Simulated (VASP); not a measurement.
Geometry relaxation of Ga₂SnSe (part 6 of 6)

Continued. System: Ga₂SnSe (P1, 8 atoms in the cell). Method: Kohn-Sham DFT of a periodic cell, PBE, VASP PAW PBE potentials, recommended, no spin polarisation (VASP 6.6.1); cutoff 520 eV, 7×7×2 k-mesh, Gaussian smearing of 0.15 eV. The structure was built on a prototype by a generator; it need not be a known phase.

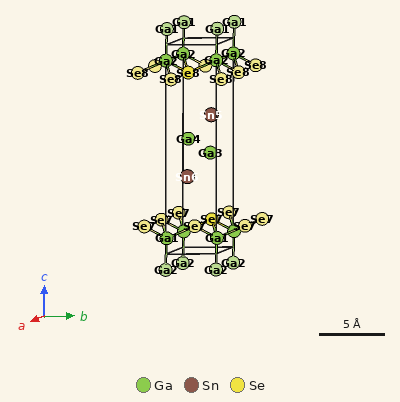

Fig. 1: The geometry at step 40, counting from 0 (ball-and-stick view of the cell of the calculation, seen slightly off an axis; neighbours outside the cell are drawn fainter; atoms are numbered from 1 in the order of the input).

## Trajectory as extended XYZ, continued
```
8
Lattice="3.9455 -0.0045 -0.0142 -1.9787 3.4247 -0.0304 -0.0362 -0.1907 16.3030" Properties=species:S:1:pos:R:3:forces:R:3 step=30 energy=-28.00116
Ga    3.9052    0.0447    1.2307    0.0149   0.0021  -0.0598
Ga    1.9257    3.2321   15.0247   -0.0023   0.0059   0.0253
Ga   -0.0518    2.1400    7.5012    0.0150   0.0107   0.0039
Ga    1.9364    1.0215    8.7878   -0.0070   0.0038  -0.0038
Sn   -0.0145    2.2001   10.4726   -0.0239  -0.0184  -0.0189
Sn    1.9046    0.9725    5.8191    0.0034  -0.0051   0.0262
Se   -0.0392    2.3411    2.3312    0.0074  -0.0174   0.0007
Se    1.9269    0.9369   13.9341   -0.0075   0.0183   0.0265
8
Lattice="3.9456 -0.0046 -0.0143 -1.9789 3.4248 -0.0305 -0.0365 -0.1913 16.3007" Properties=species:S:1:pos:R:3:forces:R:3 step=31 energy=-28.00116
Ga    3.9051    0.0448    1.2303    0.0207  -0.0078  -0.0492
Ga    1.9254    3.2314   15.0221   -0.0079   0.0073   0.0357
Ga   -0.0520    2.1396    7.4999    0.0155   0.0197   0.0205
Ga    1.9362    1.0211    8.7865   -0.0012   0.0055  -0.0069
Sn   -0.0144    2.1998   10.4711   -0.0426  -0.0289  -0.0279
Sn    1.9043    0.9720    5.8182    0.0232   0.0027   0.0162
Se   -0.0394    2.3410    2.3313    0.0078  -0.0175  -0.0074
Se    1.9269    0.9361   13.9320   -0.0155   0.0190   0.0189
8
Lattice="3.9455 -0.0045 -0.0142 -1.9788 3.4248 -0.0305 -0.0363 -0.1909 16.3021" Properties=species:S:1:pos:R:3:forces:R:3 step=32 energy=-28.00116
Ga    3.9052    0.0448    1.2306    0.0140   0.0008  -0.0567
Ga    1.9256    3.2318   15.0236   -0.0030   0.0056   0.0251
Ga   -0.0519    2.1398    7.5007    0.0154   0.0142   0.0094
Ga    1.9363    1.0214    8.7873   -0.0054   0.0040  -0.0047
Sn   -0.0145    2.2000   10.4720   -0.0253  -0.0194  -0.0204
Sn    1.9045    0.9723    5.8187    0.0049  -0.0050   0.0229
Se   -0.0393    2.3410    2.3313    0.0062  -0.0173   0.0015
Se    1.9269    0.9366   13.9332   -0.0068   0.0171   0.0229
8
Lattice="3.9462 -0.0046 -0.0133 -1.9792 3.4254 -0.0306 -0.0325 -0.1894 16.3105" Properties=species:S:1:pos:R:3:forces:R:3 step=33 energy=-28.00167
Ga   -0.0383    0.0478    1.2433    0.0097   0.0051  -0.0199
Ga    1.9286    3.2345   15.0349   -0.0063   0.0097  -0.0092
Ga   -0.0491    2.1423    7.5061    0.0098   0.0059  -0.0016
Ga    1.9385    1.0227    8.7922   -0.0058   0.0047   0.0014
Sn   -0.0151    2.1994   10.4758   -0.0152  -0.0130  -0.0063
Sn    1.9079    0.9734    5.8235    0.0009  -0.0002   0.0123
Se   -0.0376    2.3405    2.3298    0.0131  -0.0214  -0.0077
Se    1.9286    0.9400   13.9427   -0.0062   0.0092   0.0310
8
Lattice="3.9463 -0.0046 -0.0132 -1.9792 3.4255 -0.0306 -0.0320 -0.1892 16.3116" Properties=species:S:1:pos:R:3:forces:R:3 step=34 energy=-28.00172
Ga   -0.0380    0.0476    1.2431    0.0111   0.0026  -0.0208
Ga    1.9290    3.2349   15.0364   -0.0092   0.0103  -0.0130
Ga   -0.0488    2.1427    7.5069    0.0098   0.0056  -0.0037
Ga    1.9388    1.0229    8.7928   -0.0062   0.0042   0.0009
Sn   -0.0152    2.1994   10.4763   -0.0183  -0.0143  -0.0058
Sn    1.9084    0.9736    5.8242    0.0046   0.0022   0.0185
Se   -0.0373    2.3405    2.3296    0.0103  -0.0208  -0.0067
Se    1.9288    0.9405   13.9440   -0.0020   0.0102   0.0305
8
Lattice="3.9465 -0.0046 -0.0129 -1.9793 3.4257 -0.0307 -0.0310 -0.1888 16.3139" Properties=species:S:1:pos:R:3:forces:R:3 step=35 energy=-28.00183
Ga   -0.0375    0.0472    1.2427    0.0098   0.0046  -0.0145
Ga    1.9299    3.2356   15.0394   -0.0106   0.0103  -0.0239
Ga   -0.0480    2.1434    7.5084    0.0075   0.0060  -0.0049
Ga    1.9394    1.0233    8.7941   -0.0089   0.0025   0.0003
Sn   -0.0154    2.1992   10.4774   -0.0137  -0.0157  -0.0040
Sn    1.9094    0.9739    5.8255    0.0090   0.0056   0.0204
Se   -0.0369    2.3403    2.3292    0.0101  -0.0222  -0.0099
Se    1.9293    0.9414   13.9466   -0.0031   0.0089   0.0366
8
Lattice="3.9468 -0.0046 -0.0125 -1.9796 3.4261 -0.0308 -0.0289 -0.1879 16.3185" Properties=species:S:1:pos:R:3:forces:R:3 step=36 energy=-28.00202
Ga   -0.0364    0.0464    1.2419    0.0120   0.0026  -0.0049
Ga    1.9315    3.2371   15.0455   -0.0190   0.0124  -0.0408
Ga   -0.0465    2.1448    7.5113    0.0060   0.0074  -0.0079
Ga    1.9407    1.0240    8.7968   -0.0113   0.0014  -0.0013
Sn   -0.0157    2.1989   10.4795   -0.0107  -0.0146  -0.0032
Sn    1.9113    0.9745    5.8281    0.0154   0.0085   0.0237
Se   -0.0360    2.3401    2.3284    0.0070  -0.0239  -0.0126
Se    1.9302    0.9433   13.9517    0.0006   0.0062   0.0470
8
Lattice="3.9476 -0.0046 -0.0115 -1.9800 3.4268 -0.0309 -0.0248 -0.1863 16.3276" Properties=species:S:1:pos:R:3:forces:R:3 step=37 energy=-28.00221
Ga   -0.0341    0.0448    1.2403    0.0079   0.0016   0.0232
Ga    1.9348    3.2400   15.0577   -0.0235   0.0191  -0.0701
Ga   -0.0436    2.1475    7.5173    0.0026   0.0020  -0.0109
Ga    1.9431    1.0255    8.8021   -0.0136   0.0007  -0.0043
Sn   -0.0165    2.1984   10.4837   -0.0011  -0.0012   0.0011
Sn    1.9150    0.9758    5.8334    0.0060   0.0082   0.0196
Se   -0.0341    2.3396    2.3268    0.0112  -0.0289  -0.0150
Se    1.9320    0.9471   13.9620    0.0106  -0.0014   0.0563
8
Lattice="3.9490 -0.0047 -0.0095 -1.9808 3.4283 -0.0312 -0.0166 -0.1829 16.3459" Properties=species:S:1:pos:R:3:forces:R:3 step=38 energy=-28.00192
Ga   -0.0296    0.0415    1.2370    0.0032   0.0110   0.0672
Ga    1.9414    3.2458   15.0821   -0.0333   0.0357  -0.1318
Ga   -0.0376    2.1530    7.5292    0.0102  -0.0033  -0.0230
Ga    1.9480    1.0285    8.8127   -0.0220  -0.0051  -0.0035
Sn   -0.0179    2.1972   10.4920   -0.0028  -0.0060   0.0080
Sn    1.9226    0.9783    5.8439    0.0056   0.0212   0.0125
Se   -0.0304    2.3385    2.3235    0.0035  -0.0363  -0.0096
Se    1.9357    0.9546   13.9826    0.0355  -0.0172   0.0802
8
Lattice="3.9480 -0.0047 -0.0109 -1.9802 3.4272 -0.0310 -0.0227 -0.1854 16.3324" Properties=species:S:1:pos:R:3:forces:R:3 step=39 energy=-28.00222
Ga   -0.0329    0.0439    1.2394    0.0167  -0.0046   0.0214
Ga    1.9366    3.2415   15.0642   -0.0328   0.0370  -0.0634
Ga   -0.0420    2.1490    7.5204    0.0148   0.0100  -0.0087
Ga    1.9444    1.0263    8.8049   -0.0175   0.0030  -0.0081
Sn   -0.0168    2.1981   10.4858   -0.0328  -0.0255  -0.0139
Sn    1.9170    0.9764    5.8361    0.0254   0.0182   0.0239
Se   -0.0331    2.3393    2.3259    0.0077  -0.0283  -0.0063
Se    1.9330    0.9490   13.9674    0.0185  -0.0098   0.0551
8
Lattice="3.9478 -0.0047 -0.0112 -1.9801 3.4270 -0.0310 -0.0237 -0.1858 16.3301" Properties=species:S:1:pos:R:3:forces:R:3 step=40 energy=-28.00222
Ga   -0.0335    0.0443    1.2398    0.0162  -0.0076   0.0159
Ga    1.9357    3.2408   15.0610   -0.0295   0.0236  -0.0616
Ga   -0.0428    2.1483    7.5189    0.0164   0.0128  -0.0033
Ga    1.9438    1.0259    8.8035   -0.0184   0.0032  -0.0091
Sn   -0.0167    2.1982   10.4848   -0.0262  -0.0134  -0.0103
Sn    1.9160    0.9761    5.8348    0.0203   0.0131   0.0249
Se   -0.0336    2.3394    2.3263    0.0088  -0.0293  -0.0138
Se    1.9325    0.9481   13.9647    0.0124  -0.0024   0.0573
8
Lattice="3.9479 -0.0047 -0.0110 -1.9801 3.4272 -0.0310 -0.0231 -0.1855 16.3316" Properties=species:S:1:pos:R:3:forces:R:3 step=41 energy=-28.00222
Ga   -0.0332    0.0441    1.2396    0.0032   0.0060   0.0359
Ga    1.9362    3.2412   15.0630   -0.0250   0.0260  -0.0806
Ga   -0.0423    2.1487    7.5199    0.0049  -0.0042  -0.0201
Ga    1.9442    1.0262    8.8044   -0.0153  -0.0027  -0.0034
Sn   -0.0168    2.1981   10.4854    0.0038  -0.0002   0.0070
Sn    1.9167    0.9763    5.8356    0.0018   0.0114   0.0110
Se   -0.0333    2.3393    2.3261    0.0088  -0.0276  -0.0074
Se    1.9328    0.9487   13.9664    0.0178  -0.0087   0.0575
8
Lattice="3.9478 -0.0047 -0.0111 -1.9801 3.4271 -0.0310 -0.0235 -0.1857 16.3306" Properties=species:S:1:pos:R:3:forces:R:3 step=42 energy=-28.00222
Ga   -0.0334    0.0442    1.2397    0.0163  -0.0065   0.0164
Ga    1.9359    3.2409   15.0617   -0.0315   0.0252  -0.0605
Ga   -0.0426    2.1484    7.5193    0.0155   0.0119  -0.0055
Ga    1.9439    1.0260    8.8038   -0.0180   0.0032  -0.0092
Sn   -0.0167    2.1982   10.4850   -0.0283  -0.0171  -0.0117
Sn    1.9163    0.9762    5.8351    0.0249   0.0164   0.0264
Se   -0.0335    2.3394    2.3262    0.0092  -0.0305  -0.0157
Se    1.9326    0.9483   13.9654    0.0119  -0.0026   0.0599
8
Lattice="3.9475 -0.0046 -0.0109 -1.9799 3.4267 -0.0310 -0.0226 -0.1854 16.3314" Properties=species:S:1:pos:R:3:forces:R:3 step=43 energy=-28.00234
Ga   -0.0326    0.0436    1.2391    0.0034   0.0041   0.0317
Ga    1.9361    3.2412   15.0632   -0.0240   0.0299  -0.0752
Ga   -0.0417    2.1489    7.5201    0.0067  -0.0023  -0.0179
Ga    1.9441    1.0262    8.8042   -0.0117   0.0005  -0.0046
Sn   -0.0174    2.1973   10.4849   -0.0009  -0.0106   0.0066
Sn    1.9172    0.9764    5.8361    0.0033   0.0106   0.0074
Se   -0.0329    2.3386    2.3253    0.0070  -0.0241  -0.0018
Se    1.9326    0.9491   13.9671    0.0161  -0.0082   0.0539
8
Lattice="3.9474 -0.0046 -0.0109 -1.9798 3.4266 -0.0310 -0.0224 -0.1853 16.3317" Properties=species:S:1:pos:R:3:forces:R:3 step=44 energy=-28.00237
Ga   -0.0324    0.0435    1.2390    0.0042   0.0034   0.0324
Ga    1.9362    3.2413   15.0636   -0.0268   0.0308  -0.0773
Ga   -0.0415    2.1490    7.5204    0.0102   0.0020  -0.0154
Ga    1.9441    1.0263    8.8044   -0.0120   0.0006  -0.0048
Sn   -0.0176    2.1971   10.4848   -0.0030  -0.0138   0.0069
Sn    1.9175    0.9765    5.8364    0.0029   0.0103   0.0058
Se   -0.0327    2.3383    2.3250    0.0080  -0.0248  -0.0014
Se    1.9326    0.9493   13.9676    0.0165  -0.0086   0.0539
8
Lattice="3.9472 -0.0046 -0.0108 -1.9797 3.4263 -0.0311 -0.0219 -0.1852 16.3321" Properties=species:S:1:pos:R:3:forces:R:3 step=45 energy=-28.00243
Ga   -0.0319    0.0431    1.2386    0.0033   0.0056   0.0325
Ga    1.9363    3.2415   15.0645   -0.0270   0.0295  -0.0790
Ga   -0.0410    2.1493    7.5209    0.0061  -0.0021  -0.0188
Ga    1.9442    1.0264    8.8046   -0.0122   0.0000  -0.0030
Sn   -0.0180    2.1966   10.4847   -0.0019  -0.0129   0.0088
Sn    1.9180    0.9766    5.8370    0.0044   0.0152   0.0061
Se   -0.0323    2.3379    2.3244    0.0086  -0.0281   0.0020
Se    1.9325    0.9498   13.9686    0.0187  -0.0072   0.0515
8
Lattice="3.9468 -0.0045 -0.0105 -1.9795 3.4259 -0.0311 -0.0209 -0.1848 16.3330" Properties=species:S:1:pos:R:3:forces:R:3 step=46 energy=-28.00251
Ga   -0.0310    0.0425    1.2379   -0.0023   0.0115   0.0385
Ga    1.9365    3.2418   15.0662   -0.0268   0.0292  -0.0845
Ga   -0.0400    2.1498    7.5219    0.0016  -0.0040  -0.0241
Ga    1.9444    1.0266    8.8051   -0.0101  -0.0018  -0.0002
Sn   -0.0187    2.1956   10.4846    0.0062  -0.0074   0.0205
Sn    1.9191    0.9769    5.8381    0.0010   0.0132  -0.0020
Se   -0.0316    2.3369    2.3233    0.0075  -0.0317   0.0053
Se    1.9325    0.9508   13.9706    0.0229  -0.0091   0.0465
8
Lattice="3.9463 -0.0044 -0.0106 -1.9792 3.4252 -0.0310 -0.0212 -0.1846 16.3342" Properties=species:S:1:pos:R:3:forces:R:3 step=47 energy=-28.00266
Ga   -0.0309    0.0425    1.2383   -0.0004   0.0048   0.0168
Ga    1.9358    3.2417   15.0667   -0.0231   0.0243  -0.0539
Ga   -0.0400    2.1495    7.5223    0.0006  -0.0008  -0.0120
Ga    1.9439    1.0266    8.8057   -0.0057   0.0054  -0.0033
Sn   -0.0190    2.1952   10.4854   -0.0048  -0.0111   0.0075
Sn    1.9189    0.9770    5.8386    0.0075   0.0147   0.0013
Se   -0.0315    2.3362    2.3234    0.0061  -0.0298   0.0036
Se    1.9322    0.9508   13.9721    0.0199  -0.0075   0.0400
8
Lattice="3.9455 -0.0043 -0.0107 -1.9787 3.4242 -0.0309 -0.0216 -0.1842 16.3361" Properties=species:S:1:pos:R:3:forces:R:3 step=48 energy=-28.00284
Ga   -0.0308    0.0425    1.2388   -0.0017  -0.0011   0.0043
Ga    1.9347    3.2416   15.0675   -0.0194   0.0222  -0.0292
Ga   -0.0400    2.1491    7.5230   -0.0025  -0.0036  -0.0055
Ga    1.9432    1.0265    8.8067   -0.0021   0.0058  -0.0025
Sn   -0.0193    2.1944   10.4868   -0.0037  -0.0063   0.0029
Sn    1.9186    0.9771    5.8394    0.0078   0.0108  -0.0012
Se   -0.0312    2.3350    2.3236    0.0034  -0.0243   0.0083
Se    1.9317    0.9509   13.9746    0.0182  -0.0034   0.0229
8
Lattice="3.9439 -0.0041 -0.0109 -1.9776 3.4220 -0.0307 -0.0224 -0.1835 16.3400" Properties=species:S:1:pos:R:3:forces:R:3 step=49 energy=-28.00296
Ga   -0.0306    0.0426    1.2398   -0.0014  -0.0094  -0.0277
Ga    1.9325    3.2413   15.0691   -0.0148   0.0146   0.0197
Ga   -0.0400    2.1483    7.5244   -0.0030  -0.0044  -0.0054
Ga    1.9417    1.0264    8.8086    0.0002   0.0065  -0.0051
Sn   -0.0201    2.1930   10.4897   -0.0012  -0.0049  -0.0021
Sn    1.9179    0.9774    5.8409    0.0063   0.0105  -0.0033
Se   -0.0308    2.3327    2.3239    0.0010  -0.0115   0.0230
Se    1.9306    0.9510   13.9795    0.0127  -0.0015   0.0010
```

The run was set up as follows.

## INCAR
```
ALGO = Fast ; EDIFF = 1E-5
EDIFFG = -0.03 ; ENCUT = 520
GGA = PE ; IBRION = 2
ISIF = 3 ; ISMEAR = 0
ISYM = 0 ; KPAR = 8
LASPH = True ; LCHARG = False
LREAL = Auto ; LWAVE = False
NELM = 80 ; NSW = 110
PREC = Normal ; SIGMA = 0.15
```

## KPOINTS
```
k-points
0
Gamma
  7 7 2
```

## POSCAR
```
Ga2SnSe
1.0
    3.8368359600      0.0076700800     -0.0598024800
   -1.9117759800      3.4311859300      0.0185356900
   -0.2481939000     -0.0544668200     16.9275892300
Ga Sn Se
4 2 2
Direct
    0.0447710300      0.0424680900      0.0786364800
    0.0016725300      0.0300353800      0.9302204500
    0.3225533000      0.6619903200      0.4606660900
    0.7002785500      0.3726657600      0.5389611400
    0.3320279500      0.6535763400      0.6509661600
    0.6051195900      0.2758322900      0.3531881500
    0.2891364100      0.6761720900      0.1423435300
    0.6567185200      0.2801156000      0.8500045300
```

Run as:
```bash
cat potpaw_PBE.64/Ga_d/POTCAR potpaw_PBE.64/Sn_d/POTCAR potpaw_PBE.64/Se/POTCAR > POTCAR
mpirun -np 8 vasp_std > vasp.out
```

## Summary

- outcome: converged
- space group (tolerance 0.01 Å): P1 (1)
- electrons treated: 92
- free energy: −28.0030 eV
- gap on the k-point mesh: none (metallic)
- pressure: 0.06 GPa
- final volume: 220.37 Å³
- largest force (length of the vector) at the end: 0.029 eV/Å
- final cell: a = 3.944 Å, b = 3.953 Å, c = 16.341 Å, α = 90.96°, β = 90.24°, γ = 120.08°
- hardware: 8 threads of Intel Xeon @ 2.50GHz (Skylake/Cascade Lake), 176 GiB of memory available, shared host
- wall time: 30 min (CPU time 3.8 h)
- peak memory: 0.55 GiB

Checking the settings:

There is a warning in the output of the VASP run above:

```
You have a (more or less) 'small supercell' and for smaller cells
it is recommended to use the reciprocal-space projection scheme!
The real-space optimization is not efficient for small cells and it
is also less accurate ...
Therefore, set LREAL=.FALSE. in the INCAR file.
```

LREAL = Auto evaluates the projectors on a real-space grid. That approximation is meant to save time in large cells, and LREAL = .FALSE. avoids its error.

So the calculation was run again with this line in the INCAR, all else as before:

```
LREAL = .FALSE.
```

The warning no longer appears.

|  | first run | second run |
| --- | --- | --- |
| energy per atom, σ → 0 (eV) | -3.4988 | -3.4983 |
| relaxed volume per atom (Å³) | 27.55 | 27.39 |
| relaxed length of the first cell vector (Å) | 3.944 | 3.944 |
| relaxed length of the second cell vector (Å) | 3.953 | 3.967 |
| relaxed length of the third cell vector (Å) | 16.341 | 16.237 |

The relaxed cell differs a little between the runs, which may also reflect where each relaxation stopped.

Both runs used VASP 6.6.1, the later one in a build with local bug fixes that don't change this comparison. The second took 52 min on one core of an Intel Xeon 6975P-C, on a shared host.
